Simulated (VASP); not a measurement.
**Run report: Sb₃I₂, geometry relaxation (part 1 of 2)**

- system: Sb₃I₂ (Pm-3m, 5 atoms in the cell)
- method: Kohn-Sham DFT of a periodic cell, PBE, VASP PAW PBE potentials, recommended, no spin polarisation (VASP 6.6.1)

The structure was built on a prototype by a generator; it need not be a known phase. It belongs to a series of runs on one base structure; here: pressure_gpa = 5.

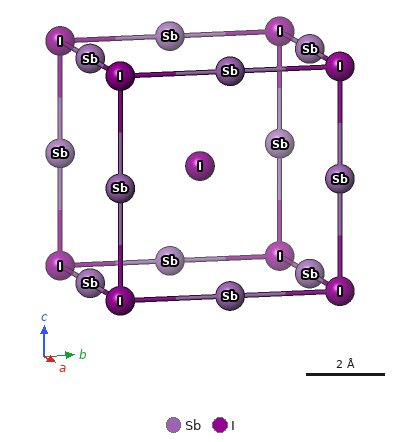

**Figure 1.** The input geometry (ball-and-stick view of the cell of the calculation, seen slightly off an axis).

**INCAR**
```
  PREC = Accurate
  ENCUT = 600
  EDIFF = 1E-6
  ISMEAR = -1
  SIGMA = 0.05
  LREAL = F
  LASPH = T
  NELM = 100
  ALGO = Fast
  ISIF = 3
  LWAVE = F
  LCHARG = F
  GGA = PE
  IBRION = 2
  NSW = 40
  EDIFFG = -0.01
  PSTRESS = 50
```

**KPOINTS**
```
Automatic mesh
0
Gamma
  4 4 4
```

**POSCAR**
```
Sb3I2
1.0
    5.8734900000      0.0000000000      0.0000000000
    0.0000000000      5.8734900000      0.0000000000
    0.0000000000      0.0000000000      5.8734900000
Sb I
3 2
Direct
    0.5000000000      0.0000000000      0.0000000000
    0.0000000000      0.5000000000      0.0000000000
    0.0000000000      0.0000000000      0.5000000000
    0.0000000000      0.0000000000      0.0000000000
    0.5000000000      0.5000000000      0.5000000000
```

Machine: 1 thread of Intel Xeon (Sapphire Rapids), 64 GiB of memory available, shared host.

Command:
```bash
mpirun -np 1 vasp_std > vasp.out
```

**OSZICAR**
```
N       E                     dE             d eps       ncg     rms          rms(c)
DAV:   1     0.178868241363E+03    0.17887E+03   -0.10651E+04   360   0.138E+03
DAV:   2     0.397375664641E+01   -0.17489E+03   -0.17307E+03   516   0.193E+02
DAV:   3    -0.103569152224E+02   -0.14331E+02   -0.14007E+02   406   0.637E+01
DAV:   4    -0.109034887415E+02   -0.54657E+00   -0.51690E+00   476   0.125E+01
DAV:   5    -0.109192245327E+02   -0.15736E-01   -0.15646E-01   446   0.189E+00    0.986E+00
RMM:   6    -0.105308193201E+02    0.38841E+00   -0.60295E-01   360   0.267E+00    0.956E+00
RMM:   7    -0.105275006487E+02    0.33187E-02   -0.11081E-01   365   0.136E+00    0.620E+00
RMM:   8    -0.105279945701E+02   -0.49392E-03   -0.27159E-02   363   0.890E-01    0.382E-01
RMM:   9    -0.105266321942E+02    0.13624E-02   -0.10046E-02   367   0.404E-01    0.214E-01
RMM:  10    -0.105264258704E+02    0.20632E-03   -0.13940E-03   379   0.178E-01    0.131E-01
RMM:  11    -0.105265497032E+02   -0.12383E-03   -0.68266E-04   389   0.134E-01    0.562E-02
RMM:  12    -0.105265379084E+02    0.11795E-04   -0.22290E-04   404   0.627E-02    0.158E-02
RMM:  13    -0.105265446212E+02   -0.67128E-05   -0.63121E-05   438   0.308E-02    0.111E-02
RMM:  14    -0.105265454997E+02   -0.87844E-06   -0.12263E-05   319   0.139E-02    0.529E-03
RMM:  15    -0.105265457835E+02   -0.28388E-06   -0.40302E-06   237   0.690E-03
   1 F= -.42031826E+01 E0= -.41688029E+01  d E =-.420318E+01
       N       E                     dE             d eps       ncg     rms          rms(c)
DAV:   1    -0.125542285301E+02   -0.20277E+01   -0.55758E+01   360   0.348E+01    0.965E+00
RMM:   2    -0.104759627923E+02    0.20783E+01   -0.36180E+00   360   0.908E+00    0.456E+00
RMM:   3    -0.996912334358E+01    0.50684E+00   -0.12214E+00   360   0.553E+00    0.196E+00
RMM:   4    -0.989458377473E+01    0.74540E-01   -0.26249E-01   361   0.275E+00    0.210E+00
RMM:   5    -0.987494118645E+01    0.19643E-01   -0.69842E-02   364   0.156E+00    0.563E-01
RMM:   6    -0.987301821140E+01    0.19230E-02   -0.27913E-02   368   0.906E-01    0.506E-01
RMM:   7    -0.987370026290E+01   -0.68205E-03   -0.69106E-03   397   0.474E-01    0.395E-01
RMM:   8    -0.987370459694E+01   -0.43340E-05   -0.63159E-04   389   0.183E-01    0.213E-01
RMM:   9    -0.987367427072E+01    0.30326E-04   -0.29777E-04   369   0.947E-02    0.254E-02
RMM:  10    -0.987367196741E+01    0.23033E-05   -0.49092E-05   380   0.462E-02    0.123E-02
RMM:  11    -0.987366977577E+01    0.21916E-05   -0.11188E-05   331   0.209E-02    0.227E-02
RMM:  12    -0.987367209764E+01   -0.23219E-05   -0.34172E-06   228   0.108E-02    0.393E-03
RMM:  13    -0.987367166191E+01    0.43573E-06   -0.84829E-07   209   0.562E-03
   2 F= -.45494797E+01 E0= -.45279501E+01  d E =-.346297E+00
       N       E                     dE             d eps       ncg     rms          rms(c)
DAV:   1    -0.103039763389E+02   -0.43030E+00   -0.30322E+00   360   0.781E+00    0.198E+00
RMM:   2    -0.101823483696E+02    0.12163E+00   -0.22705E-01   360   0.230E+00    0.107E+00
RMM:   3    -0.101558640952E+02    0.26484E-01   -0.58663E-02   360   0.123E+00    0.738E-01
RMM:   4    -0.101513420346E+02    0.45221E-02   -0.14531E-02   365   0.623E-01    0.580E-01
RMM:   5    -0.101498219007E+02    0.15201E-02   -0.41431E-03   363   0.359E-01    0.152E-01
RMM:   6    -0.101496994290E+02    0.12247E-03   -0.15518E-03   364   0.206E-01    0.136E-01
RMM:   7    -0.101497281243E+02   -0.28695E-04   -0.30272E-04   396   0.104E-01    0.385E-02
RMM:   8    -0.101497333251E+02   -0.52009E-05   -0.36952E-05   386   0.420E-02    0.174E-02
RMM:   9    -0.101497346660E+02   -0.13408E-05   -0.72163E-06   316   0.180E-02    0.938E-03
RMM:  10    -0.101497367179E+02   -0.20520E-05   -0.23394E-06   214   0.919E-03    0.508E-03
RMM:  11    -0.101497365020E+02    0.21590E-06   -0.10456E-06   201   0.520E-03
   3 F= -.45966066E+01 E0= -.45708418E+01  d E =-.393424E+00
```

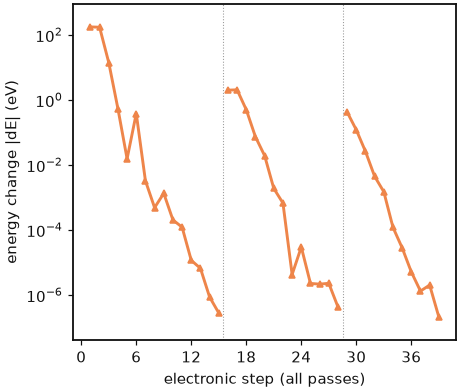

**Figure 2.** Convergence of the self-consistent field: energy change |dE| against the electronic step. Each stretch between dotted lines is the SCF of one geometry step of a relaxation. The 3 ionic steps take 11 to 15 electronic steps each. The density is held fixed in the first few steps, and dE rises again when its update begins.

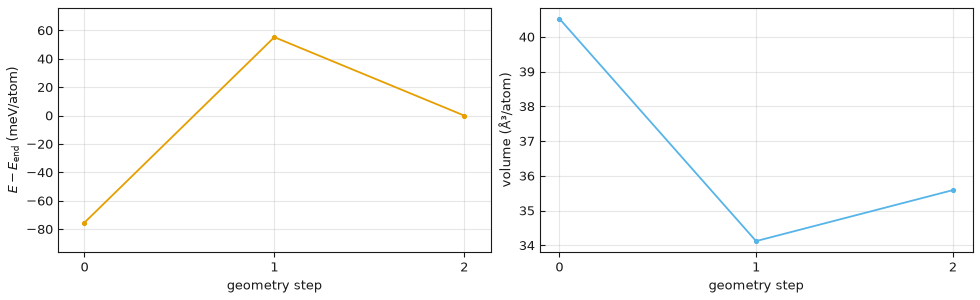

**Figure 3.** Progress of the relaxation, step by step (steps are counted from 0).

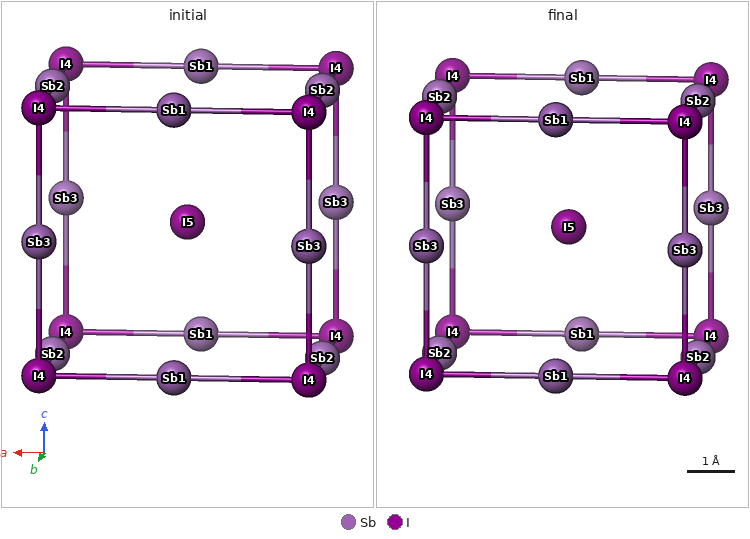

**Figure 4.** Before (left) and after (right) the relaxation, at one scale (ball-and-stick view of the cell of the calculation, seen at an oblique angle). The energy rises by 75.4 meV per atom in 2 geometry steps. The atoms keep their places relative to the cell (all moves are under 0.005 Å). The drawn cell changes as follows: a = b = c 5.873 → 5.625 Å (−4.2 %); the volume changes by −12.2 %. Distances before and after: Sb1–I4 2.937 → 2.812 Å. The space group stays Pm-3m (No. 221). (Atoms are counted from 1 in the order of the input.)

**Parts of OUTCAR**
```
PREC = Accurate
   ENCUT = 600
   EDIFF = 1E-6
   ISMEAR = -1
   LREAL = F
   LASPH = T
   NELM = 100
   ISIF = 3
   GGA = PE
   IBRION = 2
   NSW = 40
   EDIFFG = -0.01
   PSTRESS = 50

 ion  position               nearest neighbor table
   1  0.500  0.000  0.000-   4 2.94   4 2.94
   2  0.000  0.500  0.000-   4 2.94   4 2.94
   3  0.000  0.000  0.500-   4 2.94   4 2.94
   4  0.000  0.000  0.000-   1 2.94   2 2.94   3 2.94   3 2.94   2 2.94   1 2.94
   5  0.500  0.500  0.500-

  LATTYP: Found a simple cubic cell.
 ALAT       =     5.8734900000

  Lattice vectors:

 A1 = (   5.8734900000,   0.0000000000,   0.0000000000)
 A2 = (   0.0000000000,   5.8734900000,   0.0000000000)
 A3 = (   0.0000000000,   0.0000000000,   5.8734900000)

Analysis of symmetry for initial positions (statically):
=====================================================================
 Subroutine PRICEL returns:
 Original cell was already a primitive cell.

 Routine SETGRP: Setting up the symmetry group for a
 simple cubic supercell.

 Subroutine GETGRP returns: Found 48 space group operations
 (whereof 48 operations were pure point group operations)
 out of a pool of 48 trial point group operations.

The static configuration has the point symmetry O_h .

Analysis of symmetry for dynamics (positions and initial velocities):
=====================================================================
 Subroutine PRICEL returns:
 Original cell was already a primitive cell.

 Routine SETGRP: Setting up the symmetry group for a
 simple cubic supercell.

 Subroutine GETGRP returns: Found 48 space group operations
 (whereof 48 operations were pure point group operations)
 out of a pool of 48 trial point group operations.

The dynamic configuration has the point symmetry O_h .

 Subroutine INISYM returns: Found 48 space group operations
 (whereof 48 operations are pure point group operations),
 and found     1 'primitive' translations

----------------------------------------------------------------------------------------

                                     Primitive cell

  volume of cell :     202.6230

  direct lattice vectors                    reciprocal lattice vectors
     5.873490000  0.000000000  0.000000000     0.170256526  0.000000000  0.000000000
     0.000000000  5.873490000  0.000000000     0.000000000  0.170256526  0.000000000
     0.000000000  0.000000000  5.873490000     0.000000000  0.000000000  0.170256526

  length of vectors
     5.873490000  5.873490000  5.873490000     0.170256526  0.170256526  0.170256526

  position of ions in fractional coordinates (direct lattice)
     0.500000000  0.000000000  0.000000000
     0.000000000  0.500000000  0.000000000
     0.000000000  0.000000000  0.500000000
     0.000000000  0.000000000  0.000000000
     0.500000000  0.500000000  0.500000000

  ion indices of the primitive-cell ions
   primitive index   ion index
                 1           1
                 2           2
                 3           3
                 4           4
                 5           5

----------------------------------------------------------------------------------------

 KPOINTS: Automatic mesh

Automatic generation of k-mesh.
 Grid dimensions read from file:
 generate k-points for:    4    4    4

 Generating k-lattice:

  Cartesian coordinates                     Fractional coordinates (reciprocal lattice)
     0.042564131  0.000000000  0.000000000     0.250000000  0.000000000  0.000000000
     0.000000000  0.042564131  0.000000000     0.000000000  0.250000000  0.000000000
     0.000000000  0.000000000  0.042564131     0.000000000  0.000000000  0.250000000

  Length of vectors
     0.042564131  0.042564131  0.042564131

  Shift w.r.t. Gamma in fractional coordinates (k-lattice)
     0.000000000  0.000000000  0.000000000

 Subroutine IBZKPT returns following result:
 ===========================================

 Found     10 irreducible k-points:

 Following reciprocal coordinates:
            Coordinates               Weight
  0.000000  0.000000  0.000000      1.000000
  0.250000  0.000000  0.000000      6.000000
  0.500000  0.000000  0.000000      3.000000
  0.250000  0.250000  0.000000     12.000000
  0.500000  0.250000  0.000000     12.000000
  0.500000  0.500000  0.000000      3.000000
  0.250000  0.250000  0.250000      8.000000
  0.500000  0.250000  0.250000     12.000000
  0.500000  0.500000  0.250000      6.000000
  0.500000  0.500000  0.500000      1.000000
   k-points           NKPTS =     10   k-points in BZ     NKDIM =     10   number of bands    NBANDS=     18
   number of dos      NEDOS =    301   number of ions     NIONS =      5
   total plane-waves  NPLWV = 110592
   dimension x,y,z NGX =    48 NGY =   48 NGZ =   48
   dimension x,y,z NGXF=    96 NGYF=   96 NGZF=   96
   ions per type =               3   2
   NGX,Y,Z   is equivalent  to a cutoff of  13.59, 13.59, 13.59 a.u.
   NGXF,Y,Z  is equivalent  to a cutoff of  27.17, 27.17, 27.17 a.u.
 SYSTEM =  unknown system
   PREC   = accura    normal or accurate (medium, high low for compatibility)
   ISTART =      0    job   : 0-new  1-cont  2-samecut
   ICHARG =      2    charge: 1-file 2-atom 10-const
   ISPIN  =      1    spin polarized calculation?
   LNONCOLLINEAR =      F non collinear calculations
   LSORBIT =      F    spin-orbit coupling
   LASPH  =      T    aspherical Exc in radial PAW
   ENCUT  =  600.0 eV  44.10 Ry    6.64 a.u.  11.73 11.73 11.73*2*pi/ulx,y,z
   NELM   =    100;   NELMIN=  2; NELMDL= -5     # of ELM steps
   EDIFF  = 0.1E-05   stopping-criterion for ELM
   LREAL  =      F    real-space projection
   EDIFFG = -.1E-01   stopping-criterion for IOM
   NSW    =     40    number of steps for IOM
   IBRION =      2    ionic relax: 0-MD 1-quasi-New 2-CG
   NFREE  =      1    steps in history (QN), initial steepest desc. (CG)
   ISIF   =      3    stress and relaxation
   ISYM   =      2    0-nonsym 1-usesym 2-fastsym
   POTIM  = 0.5000    time-step for ionic-motion
   TEBEG  =    0.0;   TEEND  =   0.0 temperature during run
   PSTRESS=   50.0 pullay stress
   NELECT =      29.0000    total number of electrons
   NUPDOWN=      -1.0000    fix difference up-down
   EMIN   =  10.00;   EMAX   =-10.00  energy-range for DOS
   EFERMI =   0.00;   METHOD = LEGACY
   ISMEAR =    -1;   SIGMA  =   0.05  broadening in eV -4-tet -1-fermi 0-gaus
   EFERMI_NEDOS =   21; number of points for ismear=-14 and -15
   IALGO  =     68    algorithm
   IMIX   =      4    mixing-type and parameters
     AMIX     =   0.40;   BMIX     =  1.00
     AMIX_MAG =   1.60;   BMIX_MAG =  1.00
  volume/ion in A,a.u.               =      40.52       273.47
  Fermi-wavevector in a.u.,A,eV,Ry     =   0.856337  1.618242  9.977325  0.733313
  Thomas-Fermi vector in A             =   1.973223
   LORBIT       =      0    0 simple, 1 ext, 2 COOP (PROOUT), +10 PAW based schemes
   GGA     = PE    functional components
   LHFCALC =     F    Hartree Fock is set to
   AEXX    =    0.0000 exact exchange contribution
   IVDW    =     0    specifies the selected vdW correction
   LEPSILON=     F    determine dielectric tensor
   LRPA    =     F    only Hartree local field effects (RPA)
 conjugate gradient relaxation of ions
 non-spin polarized calculation
 RMM-DIIS sequential band-by-band and
  energy-cutoff  :      600.00
  volume of cell :      202.62
 maximum number of plane-waves:      6816
 NGX is ok and might be reduce to    48
   NGX = 23   NGY = 23   NGZ = 23

--------------------------------------- Ionic step        1  -------------------------------------------

 number of electron      28.9999996 magnetization

 Free energy of the ion-electron system (eV)
  ---------------------------------------------------
  Ewald energy   TEWEN  =      -979.79979635
  -Hartree energ DENC   =      -122.87413707
  -exchange      EXHF   =         0.00000000
  -V(xc)+E(xc)   XCENC  =      -165.55942339
  PAW double counting   =      1661.34149157    -1447.02855319
  entropy T*S    EENTRO =        -0.06875941
  eigenvalues    EBANDS =       -38.44986988
  Solvation  Ediel_sol  =         0.00000000
  ext. energy  EPLUGINS =         0.00000000
  ---------------------------------------------------
  free energy    TOTEN  =       -10.52654578 eV

  energy without entropy =      -10.45778637  energy(sigma->0) =      -10.49216608

 E-fermi :   3.7758     XC(G=0):  -8.3171     alpha+bet : -8.7993

 val. band max:        3.7557789841   @ k =   0.5000   0.2500   0.2500
 cond. band min:       3.8037730698   @ k =   0.5000   0.0000   0.0000
 fundamental gap:      0.0479940856
 Fermi energy:         3.7757583515

 k-point     1 :       0.0000    0.0000    0.0000
  band No.  band energies     occupation
      1     -11.1480      2.00000
      2      -7.9671      2.00000
      3      -4.4671      2.00000
      4      -4.4671      2.00000
      5      -4.0653      2.00000
      6      -2.2847      2.00000
      7      -2.2847      2.00000
      8      -2.2847      2.00000
      9       1.7928      2.00000
     10       1.7928      2.00000
     11       1.7928      2.00000
     12       3.9284      0.09015
     13       3.9284      0.09015
     14       3.9284      0.09015
     15       4.6280      0.00000
     16       4.6280      0.00000
     17       4.6280      0.00000
     18       7.5395      0.00000

 k-point     2 :       0.2500    0.0000    0.0000
  band No.  band energies     occupation
      1     -11.1112      2.00000
      2      -7.9659      2.00000
      3      -5.1063      2.00000
      4      -4.4577      2.00000
      5      -4.2242      2.00000
      6      -2.2368      2.00000
      7      -2.2368      2.00000
      8      -0.7918      2.00000
      9       1.7718      2.00000
     10       1.7718      2.00000
     11       1.9906      2.00000
     12       3.6770      1.75628
     13       3.7126      1.55881
     14       3.7126      1.55881
     15       4.0631      0.00636
     16       4.3105      0.00005
     17       4.3105      0.00005
     18       5.9800      0.00000

 k-point     3 :       0.5000    0.0000    0.0000
  band No.  band energies     occupation
      1     -11.0727      2.00000
      2      -7.9669      2.00000
      3      -5.5448      2.00000
      4      -4.4481      2.00000
      5      -4.2812      2.00000
      6      -2.1864      2.00000
      7      -2.1864      2.00000
      8       1.1406      2.00000
      9       1.7230      2.00000
     10       1.7230      2.00000
     11       2.1540      2.00000
     12       3.4652      1.99599
     13       3.6041      1.93743
     14       3.6106      1.92904
     15       3.8038      0.72696
     16       3.8038      0.72696
     17       3.8081      0.68766
     18       3.8081      0.68766

 k-point     4 :       0.2500    0.2500    0.0000
  band No.  band energies     occupation
      1     -11.0747      2.00000
      2      -7.9586      2.00000
      3      -5.1575      2.00000
      4      -5.0544      2.00000
      5      -4.3368      2.00000
      6      -2.1912      2.00000
      7      -0.7725      2.00000
      8      -0.7246      2.00000
      9       1.7346      2.00000
     10       1.8329      2.00000
     11       1.8473      2.00000
     12       3.0419      2.00000
     13       3.4409      1.99754
     14       3.7179      1.52128
     15       3.9604      0.04863
     16       4.1220      0.00196
     17       4.8099      0.00000
     18       5.9387      0.00000
```

(Continued in part 2 of 2.)

The PBE cell relaxation behind this (5 atoms in its input) took 84 s of wall time on one MPI rank of Intel Xeon Platinum 8488C (Sapphire Rapids). The machine was shared with other jobs, which can slow a run.

Checking the settings:

There is a warning in the output of the VASP run above:

```
Your highest band is occupied at some k-points! Unless you are
performing a calculation for an insulator or semiconductor, without
unoccupied bands, you have included TOO FEW BANDS!! Please increase
the parameter NBANDS in file INCAR to ensure that the highest band
is unoccupied at all k-points. It is always recommended to include
a few unoccupied bands to accelerate the convergence of
molecular-dynamics runs (even for insulators or semiconductors),
since the presence of unoccupied bands improves wavefunction
prediction and helps to suppress 'band-crossings'.
```

With 18 bands the highest one wasn't always empty. A run without an empty band can't tell whether further states should be occupied, and if they should, its results are off.

The run was repeated with this line in the INCAR, all else as before:

```
NBANDS = 26
```

The warning no longer appears.

|  | first run | second run |
| --- | --- | --- |
| energy per atom, σ → 0 (eV) | -2.0248 | -2.0248 |
| relaxed length of the first cell vector (Å) | 5.625 | 5.625 |

Here the values hardly move, which could only be known by checking. The table's cell vectors are those of the input file, which needn't be the axes named or drawn above.

Both runs used VASP 6.6.1, the later one in a build with local bug fixes. The second took 123 s on one core of an Intel Xeon Platinum 8259CL, on a shared host.
